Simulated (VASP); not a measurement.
Geometry relaxation of Ti$_{2}$BN (part 1 of 5)

- system: Ti$_{2}$BN (P1, 8 atoms in the cell)
- method: Kohn-Sham DFT of a periodic cell, PBE, VASP PAW PBE potentials, recommended, no spin polarisation (VASP 6.6.1)

The structure was built on a prototype by a generator; it need not be a known phase.

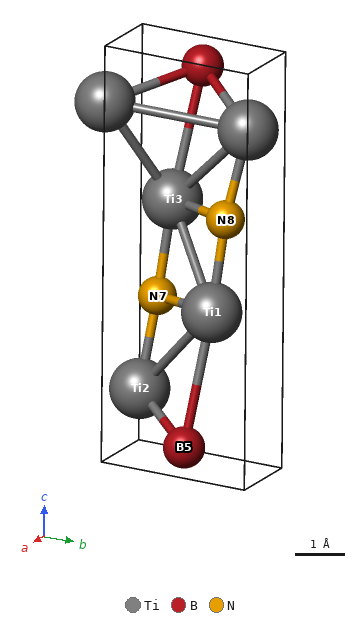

Fig. 1: The starting structure (ball-and-stick view of the cell of the calculation, set on other vectors, seen slightly off an axis; atoms are numbered from 1 in the order of the input).

## Key numbers

```json
{"quantity": "outcome", "value": "converged"}
{"quantity": "space group (tolerance 0.01 Å)", "value": "P1 (1) → Ama2 (40)"}
{"quantity": "electrons treated", "value": "64"}
{"quantity": "free energy", "value": "−72.0275 eV"}
{"quantity": "Fermi energy", "value": "10.052 eV"}
{"quantity": "gap on the k-point mesh", "value": "none (metallic)"}
{"quantity": "pressure", "value": "0.01 GPa"}
{"quantity": "final volume", "value": "81.56 Å³"}
{"quantity": "largest force (length of the vector) at the end", "value": "0.018 eV/Å"}
{"quantity": "final cell", "value": "a = 8.753 Å, b = 8.753 Å, c = 3.014 Å, α = 89.98°, β = 90.02°, γ = 159.32°"}
{"quantity": "hardware", "value": "4 threads of Intel Xeon (Granite Rapids), 64 GiB of memory available, shared host"}
{"quantity": "wall time", "value": "32 min (CPU time 2.1 h)"}
{"quantity": "peak memory", "value": "0.45 GiB"}
```

## INCAR
```
SYSTEM = Ti2BN
PREC = Normal
ENCUT = 520
EDIFF = 1E-5
ISMEAR = 0
SIGMA = 0.15
LREAL = Auto
LASPH = .TRUE.
NELM = 80
ALGO = Fast
ISIF = 3
LWAVE = .FALSE.
LCHARG = .FALSE.
GGA = PE
IBRION = 2
NSW = 110
EDIFFG = -0.03
ISYM = 0
KPAR = 4
```

## KPOINTS
```
regular mesh
0
G
  7 7 7
  0 0 0
```

## POSCAR
```
Ti2BN
1.0
    1.6489695100     -8.6138925500      0.1800113800
    1.4441134000      8.5765353000     -0.1535621100
    0.0253982900     -0.0584128100      3.0435290300
Ti B N
4 2 2
Direct
    0.6901757700      0.2982989600      0.2727430200
    0.0740751100      0.9310615200      0.7282636600
    0.2912257700      0.6780850100      0.7290877400
    0.9347958600      0.0875951100      0.2647956400
    0.5135906700      0.4566396700      0.2438435400
    0.4868063300      0.5410796200      0.7554325200
    0.1874370200      0.8144815600      0.7452265900
    0.7810203500      0.1597657100      0.2683658900
```

Launch command:
```bash
cat potpaw_PBE.64/Ti_sv/POTCAR potpaw_PBE.64/B/POTCAR potpaw_PBE.64/N/POTCAR > POTCAR
mpirun -np 4 vasp_std > vasp.out
```

## OSZICAR
```
N       E                     dE             d eps       ncg     rms          rms(c)
DAV:   1     0.882723310261E+03    0.88272E+03   -0.31804E+04 13080   0.209E+03
DAV:   2     0.628376340717E+02   -0.81989E+03   -0.79847E+03 13072   0.628E+02
DAV:   3    -0.776033048836E+02   -0.14044E+03   -0.13692E+03 20218   0.214E+02
DAV:   4    -0.891442006347E+02   -0.11541E+02   -0.11431E+02 18450   0.621E+01
DAV:   5    -0.898163350301E+02   -0.67213E+00   -0.66997E+00 20448   0.139E+01    0.339E+01
RMM:   6    -0.713117692989E+02    0.18505E+02   -0.12072E+02 18245   0.569E+01    0.869E+00
RMM:   7    -0.717347697341E+02   -0.42300E+00   -0.16940E+01 17745   0.214E+01    0.826E+00
RMM:   8    -0.714085078268E+02    0.32626E+00   -0.42254E+00 18811   0.102E+01    0.529E+00
RMM:   9    -0.715169696029E+02   -0.10846E+00   -0.22016E+00 18994   0.780E+00    0.270E+00
RMM:  10    -0.715948713582E+02   -0.77902E-01   -0.10153E+00 20003   0.467E+00    0.167E+00
RMM:  11    -0.715659544885E+02    0.28917E-01   -0.49155E-01 19717   0.322E+00    0.863E-01
RMM:  12    -0.715910094020E+02   -0.25055E-01   -0.27540E-01 23212   0.178E+00    0.953E-01
RMM:  13    -0.716041251128E+02   -0.13116E-01   -0.11323E-01 21856   0.127E+00    0.147E+00
RMM:  14    -0.716022286297E+02    0.18965E-02   -0.65679E-02 19738   0.150E+00    0.629E-01
RMM:  15    -0.716042279273E+02   -0.19993E-02   -0.51601E-02 22239   0.992E-01    0.320E-01
RMM:  16    -0.716059853788E+02   -0.17575E-02   -0.19145E-02 22263   0.552E-01    0.382E-01
RMM:  17    -0.716069952340E+02   -0.10099E-02   -0.14553E-02 22522   0.441E-01    0.306E-01
RMM:  18    -0.716072705283E+02   -0.27529E-03   -0.88892E-03 21903   0.436E-01    0.107E-01
RMM:  19    -0.716078327635E+02   -0.56224E-03   -0.76475E-03 22587   0.339E-01    0.412E-02
RMM:  20    -0.716082318285E+02   -0.39907E-03   -0.46133E-03 21372   0.229E-01    0.368E-02
RMM:  21    -0.716085617945E+02   -0.32997E-03   -0.37632E-03 20308   0.186E-01    0.348E-02
RMM:  22    -0.716088005995E+02   -0.23881E-03   -0.27242E-03 19697   0.160E-01    0.317E-02
RMM:  23    -0.716090080859E+02   -0.20749E-03   -0.22766E-03 19397   0.147E-01    0.393E-02
RMM:  24    -0.716091840210E+02   -0.17594E-03   -0.18380E-03 19525   0.150E-01    0.756E-02
RMM:  25    -0.716092567161E+02   -0.72695E-04   -0.18224E-03 22471   0.237E-01    0.734E-02
RMM:  26    -0.716094349933E+02   -0.17828E-03   -0.17473E-03 21528   0.169E-01    0.131E-01
RMM:  27    -0.716094633342E+02   -0.28341E-04   -0.75154E-04 17848   0.105E-01    0.988E-02
RMM:  28    -0.716095259895E+02   -0.62655E-04   -0.88784E-04 17459   0.961E-02    0.687E-02
RMM:  29    -0.716095498506E+02   -0.23861E-04   -0.52058E-04 18158   0.101E-01    0.311E-02
RMM:  30    -0.716095975824E+02   -0.47732E-04   -0.58361E-04 15333   0.783E-02    0.205E-02
RMM:  31    -0.716096240750E+02   -0.26493E-04   -0.32023E-04 13265   0.601E-02    0.311E-02
RMM:  32    -0.716096528301E+02   -0.28755E-04   -0.33078E-04 11885   0.489E-02    0.307E-02
RMM:  33    -0.716096718714E+02   -0.19041E-04   -0.23073E-04 11039   0.429E-02    0.316E-02
RMM:  34    -0.716096887635E+02   -0.16892E-04   -0.20972E-04  9990   0.406E-02    0.304E-02
RMM:  35    -0.716097037576E+02   -0.14994E-04   -0.16894E-04 11668   0.407E-02    0.360E-02
RMM:  36    -0.716097151161E+02   -0.11358E-04   -0.14042E-04  9827   0.354E-02    0.337E-02
RMM:  37    -0.716097265121E+02   -0.11396E-04   -0.12267E-04 10140   0.321E-02    0.332E-02
RMM:  38    -0.716097335553E+02   -0.70432E-05   -0.97774E-05 10797   0.336E-02
   1 F= -.71609734E+02 E0= -.71594705E+02  d E =-.716097E+02
       N       E                     dE             d eps       ncg     rms          rms(c)
DAV:   1    -0.709487961182E+02    0.66093E+00   -0.15117E+02 15860   0.164E+02    0.901E+00
RMM:   2    -0.715321857150E+02   -0.58339E+00   -0.20922E+01 16163   0.391E+01    0.402E+00
RMM:   3    -0.719865903728E+02   -0.45440E+00   -0.63407E+00 20389   0.171E+01    0.344E+00
RMM:   4    -0.718325475294E+02    0.15404E+00   -0.13602E+00 21719   0.819E+00    0.157E+00
RMM:   5    -0.718282513719E+02    0.42962E-02   -0.72209E-01 22418   0.491E+00    0.102E+00
RMM:   6    -0.718477224559E+02   -0.19471E-01   -0.39503E-01 23358   0.304E+00    0.570E-01
RMM:   7    -0.718586716739E+02   -0.10949E-01   -0.23794E-01 23176   0.227E+00    0.401E-01
RMM:   8    -0.718697891499E+02   -0.11117E-01   -0.12729E-01 23530   0.167E+00    0.253E-01
RMM:   9    -0.718794431135E+02   -0.96540E-02   -0.99036E-02 23503   0.132E+00    0.183E-01
RMM:  10    -0.718843127757E+02   -0.48697E-02   -0.50422E-02 23539   0.111E+00    0.760E-02
RMM:  11    -0.718881361423E+02   -0.38234E-02   -0.42823E-02 23568   0.901E-01    0.378E-02
RMM:  12    -0.718907290035E+02   -0.25929E-02   -0.29147E-02 23375   0.736E-01    0.418E-02
RMM:  13    -0.718925922233E+02   -0.18632E-02   -0.20988E-02 22229   0.612E-01    0.542E-02
RMM:  14    -0.718940150564E+02   -0.14228E-02   -0.16010E-02 22063   0.521E-01    0.738E-02
RMM:  15    -0.718950754242E+02   -0.10604E-02   -0.12136E-02 21985   0.454E-01    0.511E-02
RMM:  16    -0.718958861664E+02   -0.81074E-03   -0.92825E-03 21567   0.389E-01    0.484E-02
RMM:  17    -0.718965189067E+02   -0.63274E-03   -0.73102E-03 21333   0.340E-01    0.378E-02
RMM:  18    -0.718970193937E+02   -0.50049E-03   -0.57853E-03 21104   0.301E-01    0.338E-02
RMM:  19    -0.718974132269E+02   -0.39383E-03   -0.45652E-03 19084   0.259E-01    0.340E-02
RMM:  20    -0.718977359469E+02   -0.32272E-03   -0.37558E-03 19454   0.228E-01    0.336E-02
RMM:  21    -0.718979954664E+02   -0.25952E-03   -0.30163E-03 18774   0.199E-01    0.378E-02
RMM:  22    -0.718982035950E+02   -0.20813E-03   -0.25037E-03 19375   0.182E-01    0.314E-02
RMM:  23    -0.718983731048E+02   -0.16951E-03   -0.20126E-03 17705   0.159E-01    0.331E-02
RMM:  24    -0.718985143954E+02   -0.14129E-03   -0.16968E-03 17799   0.142E-01    0.314E-02
RMM:  25    -0.718986299386E+02   -0.11554E-03   -0.13979E-03 17621   0.128E-01    0.312E-02
RMM:  26    -0.718987282176E+02   -0.98279E-04   -0.11885E-03 16693   0.114E-01    0.317E-02
RMM:  27    -0.718988042765E+02   -0.76059E-04   -0.97903E-04 17854   0.108E-01    0.261E-02
RMM:  28    -0.718988751196E+02   -0.70843E-04   -0.88070E-04 16040   0.948E-02    0.231E-02
RMM:  29    -0.718989304534E+02   -0.55334E-04   -0.71065E-04 16710   0.874E-02    0.172E-02
RMM:  30    -0.718989808818E+02   -0.50428E-04   -0.64317E-04 15562   0.804E-02    0.130E-02
RMM:  31    -0.718990226663E+02   -0.41784E-04   -0.53909E-04 15717   0.749E-02    0.876E-03
RMM:  32    -0.718990595782E+02   -0.36912E-04   -0.47891E-04 14637   0.693E-02    0.869E-03
RMM:  33    -0.715991903540E+02    0.29987E+00    0.29986E+00 14240   0.626E-02    0.220E-01
RMM:  34    -0.715141375829E+02    0.85053E-01   -0.86370E-04 13297   0.616E-02    0.522E-02
RMM:  35    -0.715141599497E+02   -0.22367E-04   -0.31931E-04 12750   0.544E-02    0.512E-02
RMM:  36    -0.715141777233E+02   -0.17774E-04   -0.28159E-04 13211   0.521E-02    0.510E-02
RMM:  37    -0.715141899906E+02   -0.12267E-04   -0.26935E-04 14465   0.550E-02    0.511E-02
RMM:  38    -0.715141988209E+02   -0.88303E-05   -0.23747E-04 13205   0.522E-02    0.497E-02
RMM:  39    -0.715141996748E+02   -0.85395E-06   -0.28159E-04 15772   0.753E-02    0.585E-02
RMM:  40    -0.715142004072E+02   -0.73238E-06   -0.21268E-04 12761   0.525E-02    0.544E-02
RMM:  41    -0.715142000606E+02    0.34657E-06   -0.19026E-04 13432   0.521E-02    0.516E-02
RMM:  42    -0.715142093733E+02   -0.93127E-05   -0.15109E-04 10987   0.442E-02    0.541E-02
RMM:  43    -0.715142230357E+02   -0.13662E-04   -0.16464E-04 13298   0.506E-02    0.592E-02
RMM:  44    -0.715142295800E+02   -0.65443E-05   -0.11432E-04 10100   0.351E-02    0.591E-02
RMM:  45    -0.715142348923E+02   -0.53123E-05   -0.10734E-04 10418   0.325E-02    0.595E-02
RMM:  46    -0.715142379307E+02   -0.30384E-05   -0.10445E-04 10952   0.338E-02    0.572E-02
RMM:  47    -0.715142471596E+02   -0.92289E-05   -0.98477E-05 11280   0.366E-02
   2 F= -.71514247E+02 E0= -.71496183E+02  d E =0.954864E-01
       N       E                     dE             d eps       ncg     rms          rms(c)
DAV:   1    -0.718183372267E+02   -0.30410E+00   -0.87060E+00 16198   0.334E+01    0.177E+00
RMM:   2    -0.718624201692E+02   -0.44083E-01   -0.92754E-01 15937   0.779E+00    0.826E-01
RMM:   3    -0.719062592772E+02   -0.43839E-01   -0.50233E-01 18688   0.338E+00    0.634E-01
RMM:   4    -0.719166097514E+02   -0.10350E-01   -0.20367E-01 21390   0.170E+00    0.274E-01
RMM:   5    -0.719181584810E+02   -0.15487E-02   -0.35277E-02 22490   0.909E-01    0.205E-01
RMM:   6    -0.719186845890E+02   -0.52611E-03   -0.14811E-02 23378   0.532E-01    0.859E-02
RMM:   7    -0.719194058467E+02   -0.72126E-03   -0.83756E-03 23506   0.373E-01    0.643E-02
RMM:   8    -0.719198683384E+02   -0.46249E-03   -0.49377E-03 23367   0.278E-01    0.396E-02
RMM:   9    -0.719201884317E+02   -0.32009E-03   -0.32271E-03 22794   0.221E-01    0.215E-02
RMM:  10    -0.719203811442E+02   -0.19271E-03   -0.20426E-03 22660   0.182E-01    0.110E-02
RMM:  11    -0.719205124449E+02   -0.13130E-03   -0.14642E-03 21603   0.149E-01    0.676E-03
RMM:  12    -0.719206060989E+02   -0.93654E-04   -0.10503E-03 20603   0.124E-01    0.379E-03
RMM:  13    -0.719206724610E+02   -0.66362E-04   -0.75644E-04 19189   0.105E-01    0.315E-03
RMM:  14    -0.719207236605E+02   -0.51199E-04   -0.58823E-04 19179   0.924E-02    0.297E-03
RMM:  15    -0.719207617725E+02   -0.38112E-04   -0.44246E-04 18014   0.806E-02    0.255E-03
RMM:  16    -0.719207920400E+02   -0.30268E-04   -0.35447E-04 17784   0.730E-02    0.169E-03
RMM:  17    -0.719208153528E+02   -0.23313E-04   -0.27805E-04 16851   0.646E-02    0.558E-04
RMM:  18    -0.719208338480E+02   -0.18495E-04   -0.22481E-04 15803   0.582E-02    0.901E-04
RMM:  19    -0.719208483865E+02   -0.14539E-04   -0.18112E-04 14809   0.529E-02    0.175E-03
RMM:  20    -0.719208603704E+02   -0.11984E-04   -0.15172E-04 14109   0.482E-02    0.257E-03
RMM:  21    -0.719208696572E+02   -0.92868E-05   -0.12092E-04 13201   0.440E-02    0.299E-03
RMM:  22    -0.719208775881E+02   -0.79309E-05   -0.10633E-04 12827   0.414E-02    0.345E-03
RMM:  23    -0.719208837594E+02   -0.61712E-05   -0.85778E-05 12115   0.384E-02
   3 F= -.71920884E+02 E0= -.71903524E+02  d E =-.311150E+00
       N       E                     dE             d eps       ncg     rms          rms(c)
DAV:   1    -0.722738900406E+02   -0.35301E+00   -0.52847E+01 15336   0.995E+01    0.789E+00
RMM:   2    -0.719176674312E+02    0.35622E+00   -0.75069E+00 15933   0.245E+01    0.304E+00
RMM:   3    -0.720077461903E+02   -0.90079E-01   -0.26257E+00 19137   0.111E+01    0.235E+00
RMM:   4    -0.719488097986E+02    0.58936E-01   -0.64314E-01 20744   0.575E+00    0.985E-01
RMM:   5    -0.719557550657E+02   -0.69453E-02   -0.29460E-01 21850   0.331E+00    0.648E-01
RMM:   6    -0.719619827558E+02   -0.62277E-02   -0.15014E-01 23210   0.192E+00    0.339E-01
RMM:   7    -0.719686528293E+02   -0.66701E-02   -0.85711E-02 22538   0.136E+00    0.260E-01
RMM:   8    -0.719737749738E+02   -0.51221E-02   -0.49571E-02 23292   0.979E-01    0.170E-01
RMM:   9    -0.719776989963E+02   -0.39240E-02   -0.33502E-02 23568   0.767E-01    0.126E-01
RMM:  10    -0.719796479814E+02   -0.19490E-02   -0.19644E-02 23326   0.659E-01    0.325E-02
RMM:  11    -0.719812273976E+02   -0.15794E-02   -0.17213E-02 23468   0.505E-01    0.370E-02
RMM:  12    -0.719820903104E+02   -0.86291E-03   -0.98800E-03 23072   0.404E-01    0.216E-02
RMM:  13    -0.719827892595E+02   -0.69895E-03   -0.79024E-03 22344   0.335E-01    0.179E-02
RMM:  14    -0.719832696029E+02   -0.48034E-03   -0.55232E-03 22083   0.291E-01    0.111E-02
RMM:  15    -0.719836621062E+02   -0.39250E-03   -0.45435E-03 20810   0.245E-01    0.123E-02
RMM:  16    -0.719839628697E+02   -0.30076E-03   -0.34944E-03 20105   0.211E-01    0.880E-03
RMM:  17    -0.719842027715E+02   -0.23990E-03   -0.27892E-03 19336   0.184E-01    0.118E-02
RMM:  18    -0.719843945317E+02   -0.19176E-03   -0.22333E-03 19320   0.164E-01    0.990E-03
RMM:  19    -0.719845498945E+02   -0.15536E-03   -0.18234E-03 18802   0.146E-01    0.647E-03
RMM:  20    -0.719846732016E+02   -0.12331E-03   -0.14558E-03 18706   0.130E-01    0.746E-03
RMM:  21    -0.719847763922E+02   -0.10319E-03   -0.12173E-03 17627   0.115E-01    0.820E-03
RMM:  22    -0.719848596497E+02   -0.83258E-04   -0.98673E-04 18681   0.106E-01    0.141E-02
RMM:  23    -0.719849307284E+02   -0.71079E-04   -0.84642E-04 16846   0.945E-02    0.155E-02
RMM:  24    -0.719849887703E+02   -0.58042E-04   -0.69648E-04 15799   0.850E-02    0.159E-02
RMM:  25    -0.719850388718E+02   -0.50102E-04   -0.59429E-04 16077   0.799E-02    0.208E-02
RMM:  26    -0.719850801086E+02   -0.41237E-04   -0.49926E-04 14897   0.719E-02    0.221E-02
RMM:  27    -0.719851148707E+02   -0.34762E-04   -0.42100E-04 13834   0.657E-02    0.236E-02
RMM:  28    -0.719851429877E+02   -0.28117E-04   -0.35761E-04 13446   0.611E-02    0.224E-02
RMM:  29    -0.719851676538E+02   -0.24666E-04   -0.30472E-04 12432   0.557E-02    0.231E-02
RMM:  30    -0.719851886171E+02   -0.20963E-04   -0.26353E-04 12266   0.523E-02    0.235E-02
RMM:  31    -0.719852061212E+02   -0.17504E-04   -0.22312E-04 11408   0.487E-02    0.237E-02
RMM:  32    -0.719852213907E+02   -0.15269E-04   -0.19540E-04 11430   0.460E-02    0.241E-02
RMM:  33    -0.719852337316E+02   -0.12341E-04   -0.16621E-04 11414   0.435E-02    0.234E-02
RMM:  34    -0.719852448699E+02   -0.11138E-04   -0.14666E-04 10990   0.412E-02    0.235E-02
RMM:  35    -0.719852544021E+02   -0.95322E-05   -0.12571E-04 10412   0.390E-02    0.238E-02
RMM:  36    -0.719852627767E+02   -0.83746E-05   -0.11158E-04 10427   0.375E-02    0.242E-02
RMM:  37    -0.719852696938E+02   -0.69171E-05   -0.95671E-05 10060   0.360E-02
   4 F= -.71985270E+02 E0= -.71968565E+02  d E =-.643859E-01
       N       E                     dE             d eps       ncg     rms          rms(c)
DAV:   1    -0.720270433406E+02   -0.41781E-01   -0.49005E+00 16194   0.297E+01    0.239E+00
RMM:   2    -0.719937741586E+02    0.33269E-01   -0.73186E-01 15957   0.759E+00    0.918E-01
RMM:   3    -0.720071595964E+02   -0.13385E-01   -0.27142E-01 18712   0.348E+00    0.788E-01
RMM:   4    -0.719986731116E+02    0.84865E-02   -0.62007E-02 20309   0.185E+00    0.320E-01
RMM:   5    -0.719988651311E+02   -0.19202E-03   -0.30425E-02 21857   0.105E+00    0.233E-01
RMM:   6    -0.719993922145E+02   -0.52708E-03   -0.16917E-02 23091   0.626E-01    0.131E-01
RMM:   7    -0.719998576898E+02   -0.46548E-03   -0.91139E-03 21591   0.474E-01    0.877E-02
RMM:   8    -0.720003459542E+02   -0.48826E-03   -0.52865E-03 23129   0.330E-01    0.522E-02
RMM:   9    -0.720007558765E+02   -0.40992E-03   -0.39161E-03 23199   0.250E-01    0.485E-02
RMM:  10    -0.720009339039E+02   -0.17803E-03   -0.19385E-03 22044   0.212E-01    0.147E-02
RMM:  11    -0.720011224695E+02   -0.18857E-03   -0.20022E-03 22153   0.172E-01    0.777E-03
RMM:  12    -0.720012027044E+02   -0.80235E-04   -0.95637E-04 21297   0.136E-01    0.861E-03
```

(Continued in part 2 of 5.)

A second look at the settings:

There is a warning in the output of the VASP run above:

```
You have a (more or less) 'small supercell' and for smaller cells
it is recommended to use the reciprocal-space projection scheme!
The real-space optimization is not efficient for small cells and it
is also less accurate ...
Therefore, set LREAL=.FALSE. in the INCAR file.
```

LREAL = Auto evaluates the projectors on a real-space grid. That approximation is meant to save time in large cells, and LREAL = .FALSE. avoids its error.

So the calculation was run again with this line in the INCAR, and nothing else changed:

```
LREAL = .FALSE.
```

The warning no longer appears.

|  | first run | second run |
| --- | --- | --- |
| energy per atom, σ → 0 (eV) | -9.0014 | -9.0011 |
| relaxed volume per atom (Å³) | 10.19 | 10.20 |
| relaxed length of the first cell vector (Å) | 8.753 | 8.755 |
| relaxed length of the second cell vector (Å) | 8.753 | 8.754 |
| relaxed length of the third cell vector (Å) | 3.014 | 3.015 |

Here the values hardly move, which could only be known by checking.

Both runs used VASP 6.6.1, the later one in a build with local bug fixes. The second took 169 min on one core of an Intel Xeon Platinum 8375C, on a shared host.
